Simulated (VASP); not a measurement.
**Geometry relaxation of ZnCd3Se3S (part 1 of 5)**

- system: ZnCd3Se3S (8 atoms in the cell)
- method: Kohn-Sham DFT of a periodic cell, PBE, VASP PAW PBE potentials, recommended, no spin polarisation (VASP 6.6.1)

The structure was built on a prototype by a generator; it need not be a known phase.

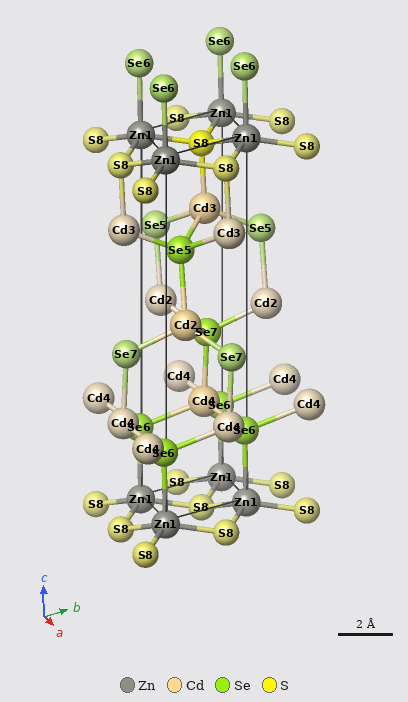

*The starting structure (ball-and-stick view of the cell of the calculation, seen slightly off an axis; neighbours outside the cell are drawn fainter; atoms are numbered from 1 in the order of the input). An atom can appear more than once, as a periodic image.*

INCAR
```
PREC = Normal
ENCUT = 520
EDIFF = 1E-5
ISMEAR = 0
SIGMA = 0.15
LREAL = Auto
LASPH = True
NELM = 80
ALGO = Fast
ISIF = 3
LWAVE = False
LCHARG = False
GGA = PE
IBRION = 2
NSW = 110
EDIFFG = -0.03
ISYM = 0
KPAR = 4
```

KPOINTS
```
regular mesh
0
Gamma
  6 6 2
```

POSCAR
```
ZnCd3Se3S
1.0
    4.0656408100      0.0178792900     -0.0008446400
   -2.0173360100      3.5629090200      0.0875618800
   -0.0027935900      0.3327961400     14.0290457700
Zn Cd Se S
1 3 3 1
Direct
    0.9705888500      0.0017895300      0.9865181400
    0.7343216700      0.3221936200      0.4972209800
    0.3276412800      0.6831913800      0.7691193800
    0.3311164200      0.6736265600      0.2391556500
    0.5966384100      0.3000797700      0.6961566200
    0.9939372500      0.9736076600      0.1868960200
    0.3659943200      0.6993769900      0.4302324700
    0.3191263600      0.6450618500      0.9489682300
```

Run as:
```bash
cat potpaw_PBE.64/Zn/POTCAR potpaw_PBE.64/Cd/POTCAR potpaw_PBE.64/Se/POTCAR potpaw_PBE.64/S/POTCAR > POTCAR
mpirun -np 4 vasp_std > vasp.out
```

OSZICAR
```
N       E                     dE             d eps       ncg     rms          rms(c)
DAV:   1     0.578421714939E+03    0.57842E+03   -0.33252E+04  3440   0.164E+03
DAV:   2     0.316932820005E+02   -0.54673E+03   -0.53196E+03  3581   0.399E+02
DAV:   3    -0.217594616890E+02   -0.53453E+02   -0.52796E+02  3887   0.123E+02
DAV:   4    -0.233014279952E+02   -0.15420E+01   -0.15370E+01  4058   0.199E+01
DAV:   5    -0.233194419945E+02   -0.18014E-01   -0.18001E-01  3998   0.221E+00    0.152E+01
RMM:   6    -0.216511765274E+02    0.16683E+01   -0.39852E+00  3440   0.919E+00    0.118E+01
RMM:   7    -0.216121759996E+02    0.39001E-01   -0.26547E+00  3440   0.601E+00    0.235E+00
RMM:   8    -0.215608582759E+02    0.51318E-01   -0.24618E-01  3440   0.278E+00    0.115E+00
RMM:   9    -0.215504036114E+02    0.10455E-01   -0.87041E-02  3440   0.133E+00    0.341E-01
RMM:  10    -0.215508548648E+02   -0.45125E-03   -0.11931E-02  3470   0.691E-01    0.147E-01
RMM:  11    -0.215511256342E+02   -0.27077E-03   -0.28639E-03  3640   0.247E-01    0.737E-02
RMM:  12    -0.215512293678E+02   -0.10373E-03   -0.62750E-04  3576   0.126E-01    0.166E-02
RMM:  13    -0.215512377672E+02   -0.83994E-05   -0.11354E-04  2784   0.500E-02    0.136E-02
RMM:  14    -0.215512409878E+02   -0.32205E-05   -0.20333E-05  2219   0.224E-02
   1 F= -.21551241E+02 E0= -.21550175E+02  d E =-.215512E+02
       N       E                     dE             d eps       ncg     rms          rms(c)
DAV:   1    -0.357294012017E+02   -0.14178E+02   -0.71241E+02  3545   0.209E+02    0.419E+01
RMM:   2    -0.247357442764E+02    0.10994E+02   -0.47340E+01  3440   0.578E+01    0.164E+01
RMM:   3    -0.233017260795E+02    0.14340E+01   -0.37986E+00  3440   0.121E+01    0.139E+01
RMM:   4    -0.225053795334E+02    0.79635E+00   -0.16740E+00  3440   0.553E+00    0.406E+00
RMM:   5    -0.224781886449E+02    0.27191E-01   -0.23603E-01  3462   0.244E+00    0.755E-01
RMM:   6    -0.224793066003E+02   -0.11180E-02   -0.30072E-02  3480   0.925E-01    0.576E-01
RMM:   7    -0.224800590055E+02   -0.75241E-03   -0.11821E-02  3440   0.523E-01    0.968E-02
RMM:   8    -0.224799064181E+02    0.15259E-03   -0.27680E-03  3477   0.261E-01    0.629E-02
RMM:   9    -0.224800217022E+02   -0.11528E-03   -0.84115E-04  3615   0.128E-01    0.376E-02
RMM:  10    -0.224800369152E+02   -0.15213E-04   -0.17741E-04  3325   0.660E-02    0.160E-02
RMM:  11    -0.224800413922E+02   -0.44770E-05   -0.52743E-05  2487   0.368E-02
   2 F= -.22480041E+02 E0= -.22478538E+02  d E =-.928800E+00
       N       E                     dE             d eps       ncg     rms          rms(c)
DAV:   1    -0.234562663378E+02   -0.97623E+00   -0.37978E+01  3701   0.403E+01    0.688E+00
RMM:   2    -0.226420158451E+02    0.81425E+00   -0.31798E+00  3440   0.122E+01    0.252E+00
RMM:   3    -0.225659573290E+02    0.76059E-01   -0.39523E-01  3440   0.285E+00    0.161E+00
RMM:   4    -0.225507814066E+02    0.15176E-01   -0.74908E-02  3442   0.142E+00    0.787E-01
RMM:   5    -0.225476154326E+02    0.31660E-02   -0.20846E-02  3458   0.878E-01    0.331E-01
RMM:   6    -0.225476357685E+02   -0.20336E-04   -0.46301E-03  3463   0.345E-01    0.633E-02
RMM:   7    -0.225476870635E+02   -0.51295E-04   -0.77932E-04  3534   0.162E-01    0.346E-02
RMM:   8    -0.225477001390E+02   -0.13076E-04   -0.22281E-04  3532   0.779E-02    0.130E-02
RMM:   9    -0.225477044476E+02   -0.43086E-05   -0.55447E-05  2644   0.395E-02
   3 F= -.22547704E+02 E0= -.22546314E+02  d E =-.996463E+00
       N       E                     dE             d eps       ncg     rms          rms(c)
DAV:   1    -0.231173160033E+02   -0.56962E+00   -0.45773E+01  3515   0.369E+01    0.484E+00
RMM:   2    -0.227740628151E+02    0.34325E+00   -0.17458E+00  3440   0.811E+00    0.172E+00
RMM:   3    -0.227406422699E+02    0.33421E-01   -0.24791E-01  3440   0.243E+00    0.109E+00
RMM:   4    -0.227342504579E+02    0.63918E-02   -0.48069E-02  3444   0.117E+00    0.614E-01
RMM:   5    -0.227325073643E+02    0.17431E-02   -0.13631E-02  3463   0.686E-01    0.248E-01
RMM:   6    -0.227325811081E+02   -0.73744E-04   -0.29352E-03  3471   0.278E-01    0.538E-02
RMM:   7    -0.227326234917E+02   -0.42384E-04   -0.53278E-04  3548   0.128E-01    0.268E-02
RMM:   8    -0.227326321867E+02   -0.86950E-05   -0.15386E-04  3452   0.660E-02    0.922E-03
RMM:   9    -0.227326351642E+02   -0.29775E-05   -0.43382E-05  2494   0.341E-02
   4 F= -.22732635E+02 E0= -.22732172E+02  d E =-.184931E+00
       N       E                     dE             d eps       ncg     rms          rms(c)
DAV:   1    -0.234236027901E+02   -0.69097E+00   -0.72088E+01  3551   0.464E+01    0.620E+00
RMM:   2    -0.228705793206E+02    0.55302E+00   -0.29321E+00  3440   0.104E+01    0.225E+00
RMM:   3    -0.228163426451E+02    0.54237E-01   -0.42387E-01  3440   0.328E+00    0.139E+00
RMM:   4    -0.228062735047E+02    0.10069E-01   -0.87172E-02  3445   0.159E+00    0.828E-01
RMM:   5    -0.228032213953E+02    0.30521E-02   -0.25295E-02  3466   0.925E-01    0.331E-01
RMM:   6    -0.228033530221E+02   -0.13163E-03   -0.54436E-03  3482   0.376E-01    0.756E-02
RMM:   7    -0.228034284029E+02   -0.75381E-04   -0.99066E-04  3519   0.178E-01    0.352E-02
RMM:   8    -0.228034449484E+02   -0.16546E-04   -0.29512E-04  3569   0.916E-02    0.137E-02
RMM:   9    -0.228034507239E+02   -0.57755E-05   -0.82010E-05  2871   0.466E-02
   5 F= -.22803451E+02 E0= -.22803400E+02  d E =-.255746E+00
       N       E                     dE             d eps       ncg     rms          rms(c)
DAV:   1    -0.228337402746E+02   -0.30295E-01   -0.31855E+00  3668   0.104E+01    0.132E+00
RMM:   2    -0.228108700406E+02    0.22870E-01   -0.11871E-01  3440   0.237E+00    0.505E-01
RMM:   3    -0.228083971779E+02    0.24729E-02   -0.15321E-02  3440   0.588E-01    0.333E-01
RMM:   4    -0.228076190188E+02    0.77816E-03   -0.33206E-03  3441   0.290E-01    0.160E-01
RMM:   5    -0.228074872142E+02    0.13180E-03   -0.89790E-04  3471   0.174E-01    0.608E-02
RMM:   6    -0.228074798791E+02    0.73351E-05   -0.18806E-04  3485   0.683E-02    0.182E-02
RMM:   7    -0.228074818423E+02   -0.19632E-05   -0.33790E-05  2473   0.338E-02
   6 F= -.22807482E+02 E0= -.22807397E+02  d E =-.259777E+00
       N       E                     dE             d eps       ncg     rms          rms(c)
DAV:   1    -0.229250794352E+02   -0.11760E+00   -0.15271E+01  3503   0.210E+01    0.239E+00
RMM:   2    -0.228560196976E+02    0.69060E-01   -0.38231E-01  3440   0.416E+00    0.102E+00
RMM:   3    -0.228435361878E+02    0.12484E-01   -0.54028E-02  3440   0.112E+00    0.629E-01
RMM:   4    -0.228387037039E+02    0.48325E-02   -0.13294E-02  3440   0.556E-01    0.267E-01
RMM:   5    -0.228383268968E+02    0.37681E-03   -0.29146E-03  3470   0.314E-01    0.914E-02
RMM:   6    -0.228383307874E+02   -0.38907E-05   -0.64826E-04  3487   0.128E-01    0.326E-02
RMM:   7    -0.228383400138E+02   -0.92264E-05   -0.13426E-04  3173   0.670E-02    0.106E-02
RMM:   8    -0.228383437562E+02   -0.37424E-05   -0.42205E-05  2502   0.337E-02
   7 F= -.22838344E+02 E0= -.22838250E+02  d E =-.308619E-01
       N       E                     dE             d eps       ncg     rms          rms(c)
DAV:   1    -0.228412204975E+02   -0.28805E-02   -0.37059E-01  3733   0.322E+00    0.367E-01
RMM:   2    -0.228395393755E+02    0.16811E-02   -0.92135E-03  3440   0.619E-01    0.153E-01
RMM:   3    -0.228392336251E+02    0.30575E-03   -0.13819E-03  3440   0.179E-01    0.919E-02
RMM:   4    -0.228391240858E+02    0.10954E-03   -0.31888E-04  3441   0.884E-02    0.419E-02
RMM:   5    -0.228391112582E+02    0.12828E-04   -0.74134E-05  2949   0.502E-02    0.144E-02
RMM:   6    -0.228391104346E+02    0.82357E-06   -0.16439E-05  2072   0.200E-02
   8 F= -.22839110E+02 E0= -.22839014E+02  d E =-.316286E-01
       N       E                     dE             d eps       ncg     rms          rms(c)
DAV:   1    -0.228538117245E+02   -0.14700E-01   -0.21520E+00  3506   0.713E+00    0.656E-01
RMM:   2    -0.228485072907E+02    0.53044E-02   -0.29943E-02  3440   0.105E+00    0.331E-01
RMM:   3    -0.228463800738E+02    0.21272E-02   -0.67226E-03  3440   0.418E-01    0.161E-01
RMM:   4    -0.228460051290E+02    0.37494E-03   -0.17030E-03  3458   0.222E-01    0.716E-02
RMM:   5    -0.228459869111E+02    0.18218E-04   -0.32521E-04  3481   0.110E-01    0.295E-02
RMM:   6    -0.228459911432E+02   -0.42321E-05   -0.76352E-05  2820   0.438E-02
   9 F= -.22845991E+02 E0= -.22845890E+02  d E =-.688071E-02
       N       E                     dE             d eps       ncg     rms          rms(c)
DAV:   1    -0.228851997006E+02   -0.39213E-01   -0.91626E+00  3482   0.147E+01    0.136E+00
RMM:   2    -0.228624130758E+02    0.22787E-01   -0.12885E-01  3440   0.215E+00    0.682E-01
RMM:   3    -0.228532281045E+02    0.91850E-02   -0.29296E-02  3440   0.871E-01    0.331E-01
RMM:   4    -0.228517076335E+02    0.15205E-02   -0.71996E-03  3461   0.460E-01    0.148E-01
RMM:   5    -0.228516219818E+02    0.85652E-04   -0.13798E-03  3486   0.226E-01    0.615E-02
RMM:   6    -0.228516384313E+02   -0.16449E-04   -0.32505E-04  3487   0.903E-02    0.167E-02
RMM:   7    -0.228516447376E+02   -0.63063E-05   -0.65233E-05  2765   0.397E-02
  10 F= -.22851645E+02 E0= -.22851526E+02  d E =-.125343E-01
       N       E                     dE             d eps       ncg     rms          rms(c)
DAV:   1    -0.228707112668E+02   -0.19073E-01   -0.35956E+00  3602   0.979E+00    0.990E-01
RMM:   2    -0.228585663974E+02    0.12145E-01   -0.68693E-02  3440   0.175E+00    0.427E-01
RMM:   3    -0.228564185478E+02    0.21478E-02   -0.10205E-02  3440   0.499E-01    0.270E-01
RMM:   4    -0.228555935296E+02    0.82502E-03   -0.24194E-03  3456   0.255E-01    0.116E-01
RMM:   5    -0.228555103726E+02    0.83157E-04   -0.58625E-04  3484   0.142E-01    0.384E-02
RMM:   6    -0.228555121178E+02   -0.17452E-05   -0.11884E-04  3355   0.546E-02    0.140E-02
RMM:   7    -0.228555140278E+02   -0.19100E-05   -0.23286E-05  2199   0.271E-02
  11 F= -.22855514E+02 E0= -.22855385E+02  d E =-.386929E-02
       N       E                     dE             d eps       ncg     rms          rms(c)
DAV:   1    -0.228568747281E+02   -0.13626E-02   -0.28028E-01  3709   0.271E+00    0.272E-01
RMM:   2    -0.228559506913E+02    0.92404E-03   -0.52630E-03  3440   0.476E-01    0.118E-01
RMM:   3    -0.228557822773E+02    0.16841E-03   -0.80441E-04  3440   0.140E-01    0.738E-02
RMM:   4    -0.228557176910E+02    0.64586E-04   -0.18764E-04  3455   0.717E-02    0.325E-02
RMM:   5    -0.228557092388E+02    0.84522E-05   -0.46674E-05  2645   0.400E-02
  12 F= -.22855709E+02 E0= -.22855575E+02  d E =-.406450E-02
       N       E                     dE             d eps       ncg     rms          rms(c)
DAV:   1    -0.228659140330E+02   -0.10196E-01   -0.11878E+00  3512   0.597E+00    0.748E-01
RMM:   2    -0.228584146134E+02    0.74994E-02   -0.39979E-02  3440   0.132E+00    0.294E-01
RMM:   3    -0.228574427463E+02    0.97187E-03   -0.52649E-03  3440   0.349E-01    0.187E-01
RMM:   4    -0.228571497639E+02    0.29298E-03   -0.11400E-03  3443   0.171E-01    0.907E-02
RMM:   5    -0.228571158234E+02    0.33940E-04   -0.30095E-04  3459   0.101E-01    0.321E-02
RMM:   6    -0.228571206368E+02   -0.48133E-05   -0.63848E-05  2917   0.397E-02
  13 F= -.22857121E+02 E0= -.22856999E+02  d E =-.141140E-02
       N       E                     dE             d eps       ncg     rms          rms(c)
DAV:   1    -0.228571242526E+02   -0.84292E-05   -0.20541E-04  3890   0.857E-02    0.109E-02
RMM:   2    -0.228571225047E+02    0.17479E-05   -0.10110E-05  1851   0.201E-02
  14 F= -.22857123E+02 E0= -.22857000E+02  d E =-.141327E-02
       N       E                     dE             d eps       ncg     rms          rms(c)
DAV:   1    -0.228579757348E+02   -0.85148E-03   -0.84730E-01  3449   0.425E+00    0.209E-01
RMM:   2    -0.228582476409E+02   -0.27191E-03   -0.84599E-03  3440   0.497E-01    0.701E-02
RMM:   3    -0.228582889616E+02   -0.41321E-04   -0.11546E-03  3447   0.176E-01    0.544E-02
RMM:   4    -0.228582733990E+02    0.15563E-04   -0.16730E-04  3453   0.717E-02    0.275E-02
RMM:   5    -0.228582678188E+02    0.55802E-05   -0.43221E-05  2580   0.370E-02
  15 F= -.22858268E+02 E0= -.22858137E+02  d E =-.114531E-02
       N       E                     dE             d eps       ncg     rms          rms(c)
DAV:   1    -0.228586344351E+02   -0.36104E-03   -0.57284E-01  3470   0.349E+00    0.171E-01
RMM:   2    -0.228588177928E+02   -0.18336E-03   -0.57626E-03  3440   0.409E-01    0.582E-02
RMM:   3    -0.228588479451E+02   -0.30152E-04   -0.79855E-04  3448   0.146E-01    0.457E-02
RMM:   4    -0.228588376286E+02    0.10316E-04   -0.11568E-04  3437   0.599E-02    0.232E-02
RMM:   5    -0.228588335759E+02    0.40527E-05   -0.30255E-05  2277   0.310E-02
  16 F= -.22858834E+02 E0= -.22858696E+02  d E =-.171107E-02
       N       E                     dE             d eps       ncg     rms          rms(c)
DAV:   1    -0.228584596705E+02    0.37796E-03   -0.22928E+00  3440   0.699E+00    0.344E-01
RMM:   2    -0.228591869470E+02   -0.72728E-03   -0.23008E-02  3440   0.826E-01    0.117E-01
RMM:   3    -0.228593052521E+02   -0.11831E-03   -0.31431E-03  3448   0.290E-01    0.910E-02
RMM:   4    -0.228592657780E+02    0.39474E-04   -0.45453E-04  3455   0.118E-01    0.464E-02
RMM:   5    -0.228592524527E+02    0.13325E-04   -0.11918E-04  3439   0.616E-02    0.133E-02
RMM:   6    -0.228592536458E+02   -0.11931E-05   -0.24071E-05  2153   0.243E-02
  17 F= -.22859254E+02 E0= -.22859100E+02  d E =-.213114E-02
       N       E                     dE             d eps       ncg     rms          rms(c)
DAV:   1    -0.228597740199E+02   -0.52157E-03   -0.23415E-01  3604   0.219E+00    0.118E-01
RMM:   2    -0.228597788106E+02   -0.47907E-05   -0.22917E-03  3440   0.262E-01    0.435E-02
RMM:   3    -0.228597758201E+02    0.29905E-05   -0.32242E-04  3444   0.926E-02    0.311E-02
RMM:   4    -0.228597714096E+02    0.44105E-05   -0.51123E-05  2897   0.388E-02
  18 F= -.22859771E+02 E0= -.22859619E+02  d E =-.517764E-03
       N       E                     dE             d eps       ncg     rms          rms(c)
DAV:   1    -0.228607905084E+02   -0.10147E-02   -0.12453E+00  3440   0.505E+00    0.271E-01
RMM:   2    -0.228607641995E+02    0.26309E-04   -0.12192E-02  3440   0.606E-01    0.101E-01
RMM:   3    -0.228607445442E+02    0.19655E-04   -0.17485E-03  3443   0.215E-01    0.719E-02
RMM:   4    -0.228607174528E+02    0.27091E-04   -0.27576E-04  3451   0.905E-02    0.357E-02
RMM:   5    -0.228607127677E+02    0.46851E-05   -0.69661E-05  3302   0.479E-02
  19 F= -.22860713E+02 E0= -.22860564E+02  d E =-.145912E-02
       N       E                     dE             d eps       ncg     rms          rms(c)
DAV:   1    -0.228618216652E+02   -0.11042E-02   -0.49758E+00  3440   0.101E+01    0.543E-01
RMM:   2    -0.228617964632E+02    0.25202E-04   -0.49072E-02  3440   0.120E+00    0.200E-01
RMM:   3    -0.228617179794E+02    0.78484E-04   -0.71358E-03  3444   0.436E-01    0.141E-01
RMM:   4    -0.228616177699E+02    0.10021E-03   -0.11139E-03  3452   0.184E-01    0.724E-02
RMM:   5    -0.228615904701E+02    0.27300E-04   -0.28215E-04  3441   0.964E-02    0.208E-02
RMM:   6    -0.228615962352E+02   -0.57651E-05   -0.59339E-05  2856   0.378E-02
  20 F= -.22861596E+02 E0= -.22861453E+02  d E =-.234259E-02
       N       E                     dE             d eps       ncg     rms          rms(c)
DAV:   1    -0.228625195686E+02   -0.92910E-03   -0.11891E+00  3506   0.483E+00    0.240E-01
RMM:   2    -0.228628147248E+02   -0.29516E-03   -0.11363E-02  3440   0.584E-01    0.793E-02
RMM:   3    -0.228628634891E+02   -0.48764E-04   -0.14612E-03  3446   0.194E-01    0.626E-02
RMM:   4    -0.228628459699E+02    0.17519E-04   -0.20881E-04  3449   0.775E-02    0.352E-02
RMM:   5    -0.228628372349E+02    0.87349E-05   -0.59400E-05  3013   0.420E-02
  21 F= -.22862837E+02 E0= -.22862691E+02  d E =-.124100E-02
       N       E                     dE             d eps       ncg     rms          rms(c)
DAV:   1    -0.228632967465E+02   -0.45078E-03   -0.43507E-01  3565   0.292E+00    0.144E-01
RMM:   2    -0.228634036461E+02   -0.10690E-03   -0.41823E-03  3440   0.353E-01    0.482E-02
RMM:   3    -0.228634237988E+02   -0.20153E-04   -0.54971E-04  3444   0.119E-01    0.383E-02
RMM:   4    -0.228634176347E+02    0.61640E-05   -0.78663E-05  3311   0.479E-02
  22 F= -.22863418E+02 E0= -.22863271E+02  d E =-.182140E-02
       N       E                     dE             d eps       ncg     rms          rms(c)
DAV:   1    -0.228637745551E+02   -0.35076E-03   -0.17425E+00  3440   0.587E+00    0.289E-01
RMM:   2    -0.228641735423E+02   -0.39899E-03   -0.16570E-02  3440   0.709E-01    0.978E-02
RMM:   3    -0.228642464187E+02   -0.72876E-04   -0.21349E-03  3446   0.235E-01    0.773E-02
RMM:   4    -0.228642207676E+02    0.25651E-04   -0.30478E-04  3453   0.934E-02    0.431E-02
RMM:   5    -0.228642088694E+02    0.11898E-04   -0.87281E-05  3374   0.511E-02    0.119E-02
RMM:   6    -0.228642093146E+02   -0.44514E-06   -0.15328E-05  2036   0.194E-02
  23 F= -.22864209E+02 E0= -.22864061E+02  d E =-.261308E-02
       N       E                     dE             d eps       ncg     rms          rms(c)
DAV:   1    -0.228620430289E+02    0.21658E-02   -0.69774E+00  3440   0.118E+01    0.591E-01
RMM:   2    -0.228637441070E+02   -0.17011E-02   -0.67104E-02  3440   0.145E+00    0.195E-01
RMM:   3    -0.228640452508E+02   -0.30114E-03   -0.84468E-03  3446   0.468E-01    0.154E-01
RMM:   4    -0.228639420778E+02    0.10317E-03   -0.12102E-03  3454   0.185E-01    0.867E-02
RMM:   5    -0.228639000326E+02    0.42045E-04   -0.35016E-04  3440   0.102E-01    0.248E-02
RMM:   6    -0.228639034608E+02   -0.34282E-05   -0.61089E-05  2800   0.390E-02
  24 F= -.22863903E+02 E0= -.22863750E+02  d E =-.230723E-02
       N       E                     dE             d eps       ncg     rms          rms(c)
DAV:   1    -0.228635879905E+02    0.31204E-03   -0.30816E+00  3440   0.775E+00    0.381E-01
RMM:   2    -0.228642710312E+02   -0.68304E-03   -0.29132E-02  3440   0.912E-01    0.123E-01
RMM:   3    -0.228644002662E+02   -0.12923E-03   -0.39048E-03  3446   0.318E-01    0.951E-02
RMM:   4    -0.228643870197E+02    0.13247E-04   -0.55144E-04  3456   0.128E-01    0.556E-02
```

(Continued in part 2 of 5.)

The PBE cell relaxation behind this (8 atoms in its input) needed 18 min of wall time on 4 MPI ranks of AMD EPYC 7R13 (Zen 3). The host was shared, so the time is rough.

Refining the calculation:

There is a warning in the output of the VASP run above:

```
You have a (more or less) 'small supercell' and for smaller cells
it is recommended to use the reciprocal-space projection scheme!
The real-space optimization is not efficient for small cells and it
is also less accurate ...
Therefore, set LREAL=.FALSE. in the INCAR file.
```

LREAL = Auto evaluates the projectors on a real-space grid. That approximation is meant to save time in large cells, and LREAL = .FALSE. avoids its error.

So the calculation was run again with this line in the INCAR, all else as before:

```
LREAL = .FALSE.
```

The warning no longer appears.

|  | first run | second run |
| --- | --- | --- |
| gap on the k mesh (eV) | 0.48 | 0.49 |

Here the values hardly move, which could only be known by checking.

Both runs used VASP 6.6.1, the later one in a build with local bug fixes. The second took 52 min on one core of an Intel Xeon Platinum 8375C, on a shared host.
